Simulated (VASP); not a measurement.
System: GaP (slab).

Input

```
ALGO = Normal
DIPOL = 0.5 0.5 0.500
EDIFF = 1E-7
ENCUT = 520
GGA = PS
IDIPOL = 3
ISIF = 2
ISMEAR = 0
KPAR = 8
LASPH = T
LCHARG = T
LDIPOL = T
LREAL = F
LVACPOTAV = T
LVHAR = T
LWAVE = F
NELM = 100
PREC = Accurate
SIGMA = 0.05
```

Command:

```sh
cat potpaw_PBE.64/Ga_d/POTCAR potpaw_PBE.64/P/POTCAR > POTCAR
mpirun -np 8 vasp_std > vasp.out
```

Not relaxed (largest force component 1.9 eV/Å).

Method: Kohn-Sham DFT of a periodic cell, PBEsol, VASP PAW PBE potentials, recommended in VASP 6.6.1.

Q: What can the converged valence pseudo-density tell about the bonding?

A: Ga–P (2.36 Å): the density is about 0.54 e/Å³ at the midpoint.

Q: Does the calculation give a band gap?

A: It is gapped, with a Kohn–Sham gap of 0.63 eV on the k-point mesh (the band edges may lie off the mesh, which would make the gap smaller).

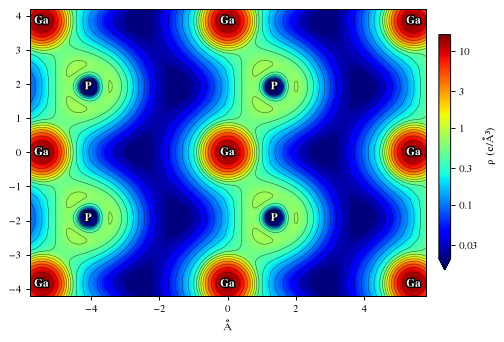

Computed valence pseudo-density on the (001) plane of the calculation cell. 

Core electrons are frozen (PAW), and the valence fields are smoothed inside the atomic spheres.

Timing: the VASP run behind this took 3 min on 8 MPI ranks of Intel Xeon Platinum 8488C (Sapphire Rapids). The host was shared, so the time is rough.

Follow-up:

The output of the VASP run above holds a warning:

```
The minimum charge density times volume of the cell along the axis
of the dipole correction is larger 1E-1, which could mean that your
workfunction is not accurate as there is no field free region in
your cell. Please consider either increasing the size of your cell
along the dipole correction (vacuum dimension) or perhaps
increasing the precision of your calculation.
```

The vacuum is too thin. The density hasn't died away where the dipole correction puts its step in the potential, so the correction isn't reliable.

The run was repeated with 8 Å more vacuum around the slab, and nothing else changed.

The warning no longer appears.

|  | first run | second run |
| --- | --- | --- |
| gap on the k mesh (eV) | 0.63 | 0.66 |
| energy per atom, σ → 0 (eV) | -4.7289 | -4.7266 |
| largest force on an atom (eV/Å) | 1.937 | 1.980 |

With the change the largest force rises by 0.043 eV/Å and the energy per atom rises by 0.0023 eV. As far as this setting goes, the second run's values are the better ones. The other settings are as before, and weren't tested. A separate warning, that VASP found no points to average the vacuum level over, does appear in the second run's output, so the level should be checked against the potential.

Both runs used VASP 6.6.1, the later one in a build with local bug fixes that don't change this comparison. The second took 25 min on one core of an Intel Xeon Platinum 8375C, on a shared host.
